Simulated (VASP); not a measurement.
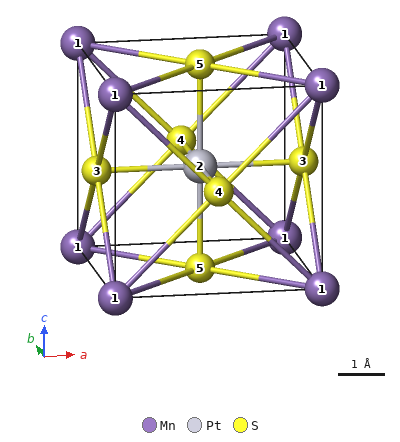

The input geometry (ball-and-stick view of the cell of the calculation, seen slightly off an axis; atoms are numbered from 1 in the order of the input).

## Geometry relaxation, with input and output: MnPtS₃ (part 1 of 3)

The run: geometry relaxation of MnPtS₃ (Pm-3m, 5 atoms in the cell). Method and program: Kohn-Sham DFT of a periodic cell, PBEsol, VASP PAW PBE potentials, recommended, spin-polarised (VASP 6.6.1).

The structure was made by a generator; it need not be a known phase.

INCAR
```
PREC = Accurate ; ENCUT = 600
EDIFF = 1E-7 ; ISMEAR = 0
SIGMA = 0.05 ; LREAL = False
LASPH = True ; NELM = 100
ALGO = Normal ; ISIF = 3
LWAVE = False ; LCHARG = False
ISPIN = 2 ; MAGMOM = 4 0 0 0 0
LORBIT = 11 ; LMAXMIX = 4
GGA = PS ; IBRION = 2
NSW = 40 ; EDIFFG = -0.01
```

KPOINTS
```
regular mesh
0
Gamma
  6 6 6
```

POSCAR
```
MnPtS3
1.0
    4.5906928300      0.0000000000      0.0000000000
    0.0000000000      4.5906928300      0.0000000000
    0.0000000000      0.0000000000      4.5906928300
Mn Pt S
1 1 3
Direct
    0.0000000000      0.0000000000      0.0000000000
    0.5000000000      0.5000000000      0.5000000000
    0.0000000000      0.5000000000      0.5000000000
    0.5000000000      0.0000000000      0.5000000000
    0.5000000000      0.5000000000      0.0000000000
```

Launch command:
```bash
cat potpaw_PBE.64/Mn_pv/POTCAR potpaw_PBE.64/Pt/POTCAR potpaw_PBE.64/S/POTCAR > POTCAR
mpirun -np 1 vasp_std > vasp.out
```

OSZICAR
```
N       E                     dE             d eps       ncg     rms          rms(c)
DAV:   1     0.335271784575E+03    0.33527E+03   -0.22215E+04  2280   0.166E+03
DAV:   2    -0.149351909607E+01   -0.33677E+03   -0.32442E+03  2362   0.372E+02
DAV:   3    -0.297447087828E+02   -0.28251E+02   -0.26189E+02  2580   0.102E+02
DAV:   4    -0.309230310570E+02   -0.11783E+01   -0.11576E+01  2308   0.193E+01
DAV:   5    -0.309562646021E+02   -0.33234E-01   -0.33185E-01  2536   0.353E+00    0.310E+01
DAV:   6    -0.490848320804E+02   -0.18129E+02   -0.21745E+02  2388   0.583E+01    0.578E+01
DAV:   7    -0.261605119915E+02    0.22924E+02   -0.40691E+01  2182   0.688E+01    0.220E+01
DAV:   8    -0.269355983392E+02   -0.77509E+00   -0.32498E+00  2180   0.121E+01    0.109E+01
DAV:   9    -0.269599638007E+02   -0.24365E-01   -0.79680E-01  2368   0.722E+00    0.458E+00
DAV:  10    -0.269831872101E+02   -0.23223E-01   -0.14478E-01  2234   0.235E+00    0.185E+00
DAV:  11    -0.269542500779E+02    0.28937E-01   -0.73666E-02  2536   0.161E+00    0.106E+00
DAV:  12    -0.269489593245E+02    0.52908E-02   -0.11503E-02  2278   0.784E-01    0.639E-01
DAV:  13    -0.269471284073E+02    0.18309E-02   -0.29095E-03  2302   0.354E-01    0.418E-01
DAV:  14    -0.269449758648E+02    0.21525E-02   -0.67814E-03  2374   0.600E-01    0.114E-01
DAV:  15    -0.269448380687E+02    0.13780E-03   -0.27053E-03  2446   0.339E-01    0.615E-02
DAV:  16    -0.269448153620E+02    0.22707E-04   -0.25992E-04  2170   0.127E-01    0.335E-02
DAV:  17    -0.269448141670E+02    0.11950E-05   -0.39600E-06  2422   0.123E-02    0.257E-02
DAV:  18    -0.269448121540E+02    0.20129E-05   -0.30649E-06  2274   0.122E-02    0.156E-02
DAV:  19    -0.269448099758E+02    0.21782E-05   -0.10595E-05  2364   0.237E-02    0.278E-03
DAV:  20    -0.269448100901E+02   -0.11422E-06   -0.94275E-07  1858   0.624E-03    0.205E-03
DAV:  21    -0.269448100849E+02    0.51268E-08   -0.15604E-07  1202   0.302E-03
   1 F= -.26944810E+02 E0= -.26942570E+02  d E =-.269448E+02  mag=     4.3694
       N       E                     dE             d eps       ncg     rms          rms(c)
DAV:   1    -0.297932238364E+02   -0.28484E+01   -0.42411E+01  2124   0.583E+01    0.289E+01
DAV:   2    -0.685042249796E+02   -0.38711E+02   -0.35087E+02  2796   0.129E+02    0.537E+01
DAV:   3    -0.261480208822E+02    0.42356E+02   -0.70694E+01  2496   0.302E+01    0.227E+01
DAV:   4    -0.263558447775E+02   -0.20782E+00   -0.11807E+01  2400   0.152E+01    0.128E+01
DAV:   5    -0.270781231039E+02   -0.72228E+00   -0.89018E-01  2360   0.544E+00    0.667E+00
DAV:   6    -0.270766060453E+02    0.15171E-02   -0.46382E-01  2550   0.478E+00    0.549E+00
DAV:   7    -0.270437870981E+02    0.32819E-01   -0.83096E-02  2380   0.224E+00    0.385E+00
DAV:   8    -0.269638883886E+02    0.79899E-01   -0.16769E-01  2402   0.359E+00    0.195E+00
DAV:   9    -0.269489862161E+02    0.14902E-01   -0.49034E-02  2384   0.140E+00    0.113E+00
DAV:  10    -0.269473673712E+02    0.16188E-02   -0.26203E-02  2374   0.864E-01    0.533E-01
DAV:  11    -0.269486909882E+02   -0.13236E-02   -0.10122E-02  2404   0.534E-01    0.216E-01
DAV:  12    -0.269483883449E+02    0.30264E-03   -0.14798E-03  2170   0.372E-01    0.121E-01
DAV:  13    -0.269483776778E+02    0.10667E-04   -0.97514E-04  2388   0.168E-01    0.538E-02
DAV:  14    -0.269483679663E+02    0.97115E-05   -0.50707E-05  2134   0.612E-02    0.232E-02
DAV:  15    -0.269613808338E+02   -0.13013E-01   -0.10214E-01  2394   0.404E-02    0.432E-02
DAV:  16    -0.269622306456E+02   -0.84981E-03   -0.85145E-03  1822   0.191E-02    0.313E-02
DAV:  17    -0.269622332398E+02   -0.25942E-05   -0.41785E-05  1936   0.588E-03    0.285E-02
DAV:  18    -0.269622318997E+02    0.13401E-05   -0.34020E-06  2142   0.737E-03    0.249E-02
DAV:  19    -0.269622299963E+02    0.19034E-05   -0.18414E-05  2272   0.196E-02    0.234E-02
DAV:  20    -0.269622296972E+02    0.29917E-06   -0.18038E-06  2134   0.676E-03    0.240E-02
DAV:  21    -0.269622296664E+02    0.30764E-07   -0.19293E-07  1284   0.262E-03
   2 F= -.26962230E+02 E0= -.26959424E+02  d E =-.174196E-01  mag=     4.3204
       N       E                     dE             d eps       ncg     rms          rms(c)
DAV:   1    -0.274043213831E+02   -0.44209E+00   -0.76669E+00  2150   0.250E+01    0.584E+00
DAV:   2    -0.270372825952E+02    0.36704E+00   -0.21723E+00  2132   0.143E+01    0.470E+00
DAV:   3    -0.269952069180E+02    0.42076E-01   -0.24092E-01  2146   0.391E+00    0.139E+00
DAV:   4    -0.269910624408E+02    0.41445E-02   -0.63073E-02  2228   0.146E+00    0.874E-01
DAV:   5    -0.269898868544E+02    0.11756E-02   -0.50379E-03  2234   0.605E-01    0.509E-01
DAV:   6    -0.269897597600E+02    0.12709E-03   -0.15376E-03  2102   0.257E-01    0.152E-01
DAV:   7    -0.269898167162E+02   -0.56956E-04   -0.27652E-04  2196   0.126E-01    0.544E-02
DAV:   8    -0.269898204014E+02   -0.36852E-05   -0.34008E-05  2206   0.477E-02    0.325E-02
DAV:   9    -0.269898224756E+02   -0.20742E-05   -0.66118E-06  2250   0.151E-02    0.899E-03
DAV:  10    -0.269898223319E+02    0.14375E-06   -0.51864E-07  2102   0.485E-03    0.214E-03
DAV:  11    -0.269898222878E+02    0.44080E-07   -0.79457E-08  1060   0.175E-03
   3 F= -.26989822E+02 E0= -.26987317E+02  d E =-.450122E-01  mag=     4.3416
```

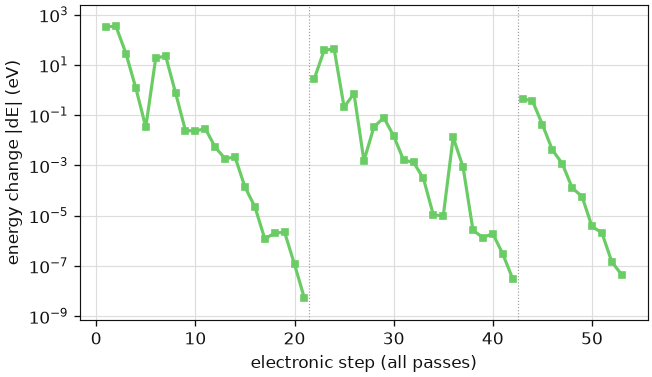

Convergence of the self-consistent field: energy change |dE| against the electronic step. Each stretch between dotted lines is the SCF of one geometry step of a relaxation. The 3 ionic steps take 11 to 21 electronic steps each. The density is held fixed in the first few steps, and dE rises again when its update begins.

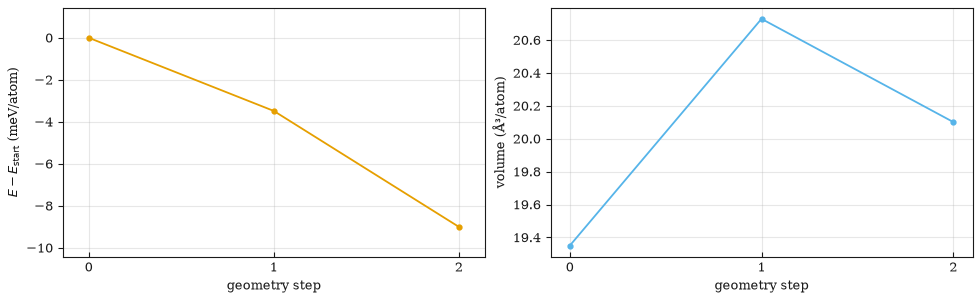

Progress of the relaxation, step by step (steps are counted from 0).

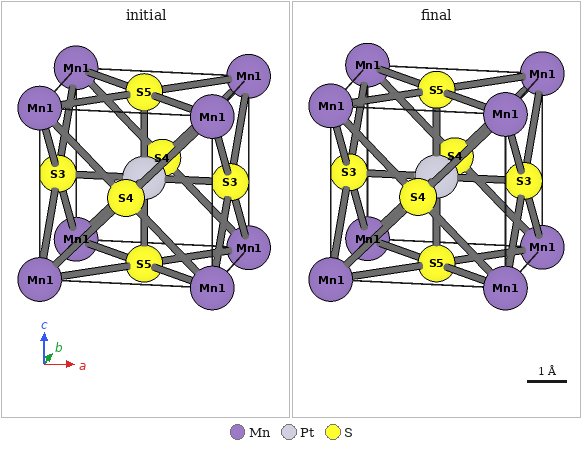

Before (left) and after (right) the relaxation, at one scale (ball-and-stick view of the cell of the calculation, seen slightly off an axis). No atom moves by more than 0.005 Å relative to the cell. The drawn cell changes as follows: a = b = c 4.591 → 4.649 Å (+1.3 %); the volume changes by +3.9 %. Distances before and after: Mn1–S3 3.246 → 3.288 Å, Pt2–S3 2.295 → 2.325 Å. The space group stays Pm-3m (No. 221). Over 2 geometry steps the energy falls by 9.0 meV per atom. All forces vanish by symmetry, so only the cell relaxes. (Atoms are counted from 1 in the order of the input.)

Parts of OUTCAR
```
PREC = Accurate
   ENCUT = 600
   EDIFF = 1E-7
   ISMEAR = 0
   LREAL = False
   LASPH = True
   NELM = 100
   ISIF = 3
   ISPIN = 2
   LORBIT = 11
   GGA = PS
   IBRION = 2
   NSW = 40
   EDIFFG = -0.01

 ion  position               nearest neighbor table
   1  0.000  0.000  0.000-
   2  0.500  0.500  0.500-   3 2.30   4 2.30   5 2.30   5 2.30   4 2.30   3 2.30
   3  0.000  0.500  0.500-   2 2.30   2 2.30
   4  0.500  0.000  0.500-   2 2.30   2 2.30
   5  0.500  0.500  0.000-   2 2.30   2 2.30

  LATTYP: Found a simple cubic cell.
 ALAT       =     4.5906928300

  Lattice vectors:

 A1 = (   4.5906928300,   0.0000000000,   0.0000000000)
 A2 = (   0.0000000000,   4.5906928300,   0.0000000000)
 A3 = (   0.0000000000,   0.0000000000,   4.5906928300)

Analysis of symmetry for initial positions (statically):
=====================================================================
 Subroutine PRICEL returns:
 Original cell was already a primitive cell.

 Routine SETGRP: Setting up the symmetry group for a
 simple cubic supercell.

 Subroutine GETGRP returns: Found 48 space group operations
 (whereof 48 operations were pure point group operations)
 out of a pool of 48 trial point group operations.

The static configuration has the point symmetry O_h .

Analysis of symmetry for dynamics (positions and initial velocities):
=====================================================================
 Subroutine PRICEL returns:
 Original cell was already a primitive cell.

 Routine SETGRP: Setting up the symmetry group for a
 simple cubic supercell.

 Subroutine GETGRP returns: Found 48 space group operations
 (whereof 48 operations were pure point group operations)
 out of a pool of 48 trial point group operations.

The dynamic configuration has the point symmetry O_h .

Analysis of structural, dynamic, and magnetic symmetry:
=====================================================================
 Subroutine PRICEL returns:
 Original cell was already a primitive cell.

 Routine SETGRP: Setting up the symmetry group for a
 simple cubic supercell.

 Subroutine GETGRP returns: Found 48 space group operations
 (whereof 48 operations were pure point group operations)
 out of a pool of 48 trial point group operations.

The overall configuration has the point symmetry O_h .

 Subroutine INISYM returns: Found 48 space group operations
 (whereof 48 operations are pure point group operations),
 and found     1 'primitive' translations

----------------------------------------------------------------------------------------

                                     Primitive cell

  volume of cell :      96.7464

  direct lattice vectors                    reciprocal lattice vectors
     4.590692830  0.000000000  0.000000000     0.217832043  0.000000000  0.000000000
     0.000000000  4.590692830  0.000000000     0.000000000  0.217832043  0.000000000
     0.000000000  0.000000000  4.590692830     0.000000000  0.000000000  0.217832043

  length of vectors
     4.590692830  4.590692830  4.590692830     0.217832043  0.217832043  0.217832043

  position of ions in fractional coordinates (direct lattice)
     0.000000000  0.000000000  0.000000000
     0.500000000  0.500000000  0.500000000
     0.000000000  0.500000000  0.500000000
     0.500000000  0.000000000  0.500000000
     0.500000000  0.500000000  0.000000000

  ion indices of the primitive-cell ions
   primitive index   ion index
                 1           1
                 2           2
                 3           3
                 4           4
                 5           5

----------------------------------------------------------------------------------------

 KPOINTS: regular mesh

Automatic generation of k-mesh.
 Grid dimensions read from file:
 generate k-points for:    6    6    6

 Generating k-lattice:

  Cartesian coordinates                     Fractional coordinates (reciprocal lattice)
     0.036305341  0.000000000  0.000000000     0.166666667  0.000000000  0.000000000
     0.000000000  0.036305341  0.000000000     0.000000000  0.166666667  0.000000000
     0.000000000  0.000000000  0.036305341     0.000000000  0.000000000  0.166666667

  Length of vectors
     0.036305341  0.036305341  0.036305341

  Shift w.r.t. Gamma in fractional coordinates (k-lattice)
     0.000000000  0.000000000  0.000000000

 Subroutine IBZKPT returns following result:
 ===========================================

 Found     20 irreducible k-points:

 Following reciprocal coordinates:
            Coordinates               Weight
  0.000000  0.000000  0.000000      1.000000
  0.166667  0.000000  0.000000      6.000000
  0.333333  0.000000  0.000000      6.000000
  0.500000  0.000000  0.000000      3.000000
  0.166667  0.166667  0.000000     12.000000
  0.333333  0.166667  0.000000     24.000000
  0.500000  0.166667  0.000000     12.000000
  0.333333  0.333333  0.000000     12.000000
  0.500000  0.333333  0.000000     12.000000
  0.500000  0.500000  0.000000      3.000000
  0.166667  0.166667  0.166667      8.000000
  0.333333  0.166667  0.166667     24.000000
  0.500000  0.166667  0.166667     12.000000
  0.333333  0.333333  0.166667     24.000000
  0.500000  0.333333  0.166667     24.000000
  0.500000  0.500000  0.166667      6.000000
  0.333333  0.333333  0.333333      8.000000
  0.500000  0.333333  0.333333     12.000000
  0.500000  0.500000  0.333333      6.000000
  0.500000  0.500000  0.500000      1.000000
   k-points           NKPTS =     20   k-points in BZ     NKDIM =     20   number of bands    NBANDS=     26
   number of dos      NEDOS =    301   number of ions     NIONS =      5
   total plane-waves  NPLWV =  64000
   dimension x,y,z NGX =    40 NGY =   40 NGZ =   40
   dimension x,y,z NGXF=    80 NGYF=   80 NGZF=   80
   ions per type =               1   1   3
   NGX,Y,Z   is equivalent  to a cutoff of  14.49, 14.49, 14.49 a.u.
   NGXF,Y,Z  is equivalent  to a cutoff of  28.97, 28.97, 28.97 a.u.
 SYSTEM =  unknown system
   PREC   = accura    normal or accurate (medium, high low for compatibility)
   ISTART =      0    job   : 0-new  1-cont  2-samecut
   ICHARG =      2    charge: 1-file 2-atom 10-const
   ISPIN  =      2    spin polarized calculation?
   LNONCOLLINEAR =      F non collinear calculations
   LSORBIT =      F    spin-orbit coupling
   LASPH  =      T    aspherical Exc in radial PAW
   ENCUT  =  600.0 eV  44.10 Ry    6.64 a.u.   9.17  9.17  9.17*2*pi/ulx,y,z
   NELM   =    100;   NELMIN=  2; NELMDL= -5     # of ELM steps
   EDIFF  = 0.1E-06   stopping-criterion for ELM
   LREAL  =      F    real-space projection
   EDIFFG = -.1E-01   stopping-criterion for IOM
   NSW    =     40    number of steps for IOM
   IBRION =      2    ionic relax: 0-MD 1-quasi-New 2-CG
   NFREE  =      1    steps in history (QN), initial steepest desc. (CG)
   ISIF   =      3    stress and relaxation
   ISYM   =      2    0-nonsym 1-usesym 2-fastsym
   POTIM  = 0.5000    time-step for ionic-motion
   TEBEG  =    0.0;   TEEND  =   0.0 temperature during run
   PSTRESS=    0.0 pullay stress
   NELECT =      41.0000    total number of electrons
   NUPDOWN=      -1.0000    fix difference up-down
   EMIN   =  10.00;   EMAX   =-10.00  energy-range for DOS
   EFERMI =   0.00;   METHOD = LEGACY
   ISMEAR =     0;   SIGMA  =   0.05  broadening in eV -4-tet -1-fermi 0-gaus
   EFERMI_NEDOS =   21; number of points for ismear=-14 and -15
   IALGO  =     38    algorithm
   IMIX   =      4    mixing-type and parameters
     AMIX     =   0.40;   BMIX     =  1.00
     AMIX_MAG =   1.60;   BMIX_MAG =  1.00
  volume/ion in A,a.u.               =      19.35       130.58
  Fermi-wavevector in a.u.,A,eV,Ry     =   1.229677  2.323753 20.573460  1.512107
  Thomas-Fermi vector in A             =   2.364555
   LORBIT       =     11    0 simple, 1 ext, 2 COOP (PROOUT), +10 PAW based schemes
   GGA     = PS    functional components
   LHFCALC =     F    Hartree Fock is set to
   AEXX    =    0.0000 exact exchange contribution
   IVDW    =     0    specifies the selected vdW correction
   LEPSILON=     F    determine dielectric tensor
   LRPA    =     F    only Hartree local field effects (RPA)
 conjugate gradient relaxation of ions
 spin polarized calculation
 Gauss-broadening in eV      SIGMA  =   0.05
  energy-cutoff  :      600.00
  volume of cell :       96.75
 maximum number of plane-waves:      3253
 NGX is ok and might be reduce to    40
   NGX = 19   NGY = 19   NGZ = 19

--------------------------------------- Ionic step        1  -------------------------------------------

 number of electron      40.9999988 magnetization       4.3693515

 Free energy of the ion-electron system (eV)
  ---------------------------------------------------
  ext. energy  EPLUGINS =         0.00000000
  ---------------------------------------------------
  free energy    TOTEN  =       -26.94481008 eV

  energy without entropy =      -26.94032988  energy(sigma->0) =      -26.94256998

------------------------ aborting loop because EDIFF is reached ----------------------------------------

  FORCE on cell =-STRESS in cart. coord.  units (eV):
  Direction    XX          YY          ZZ          XY          YZ          ZX
  --------------------------------------------------------------------------------------
  -------------------------------------------------------------------------------------
  Total        2.4070559      2.4070559      2.4070559     -0.0000000     -0.0000000      0.0000000
  in kB       39.8622730     39.8622730     39.8622730     -0.0000000     -0.0000000      0.0000000
  external PRESSURE =      39.8622730 kB  Pullay stress =       0.0000000 kB

 VOLUME and BASIS-vectors are now :
 -----------------------------------------------------------------------------
  energy-cutoff  :      600.00
  volume of cell :       96.75
      direct lattice vectors                 reciprocal lattice vectors
     4.590692830  0.000000000  0.000000000     0.217832043  0.000000000  0.000000000
     0.000000000  4.590692830  0.000000000     0.000000000  0.217832043  0.000000000
     0.000000000  0.000000000  4.590692830     0.000000000  0.000000000  0.217832043

 POSITION                                       TOTAL-FORCE (eV/Angst)
```

Time and hardware: the PBEsol cell relaxation behind this (5 atoms in its input) took 3.3 min of wall time on one MPI rank of Intel Xeon 6975P-C (Granite Rapids). The host was shared, so the time is rough.

Checking the settings:

There is a warning in the output of the VASP run above:

```
Your highest band is occupied at some k-points! Unless you are
performing a calculation for an insulator or semiconductor, without
unoccupied bands, you have included TOO FEW BANDS!! Please increase
the parameter NBANDS in file INCAR to ensure that the highest band
is unoccupied at all k-points. It is always recommended to include
a few unoccupied bands to accelerate the convergence of
molecular-dynamics runs (even for insulators or semiconductors),
since the presence of unoccupied bands improves wavefunction
prediction and helps to suppress 'band-crossings'.
```

With 26 bands the highest one wasn't always empty. A run without an empty band can't tell whether further states should be occupied, and if they should, its results are off.

So the calculation was run again with this line in the INCAR, all else as before:

```
NBANDS = 37
```

The warning no longer appears.

|  | first run | second run |
| --- | --- | --- |
| energy per atom, σ → 0 (eV) | -5.3975 | -5.3975 |
| relaxed length of the first cell vector (Å) | 4.649 | 4.650 |
| size of the cell's net moment (μB) | 4.34 | 4.34 |

Here the values hardly move, which could only be known by checking. The table's cell vectors are those of the input file, which needn't be the axes named or drawn above.

Both runs used VASP 6.6.1, the later one in a build with local bug fixes. The second took 8.3 min on one core of an Intel Xeon Platinum 8375C, on a shared host.
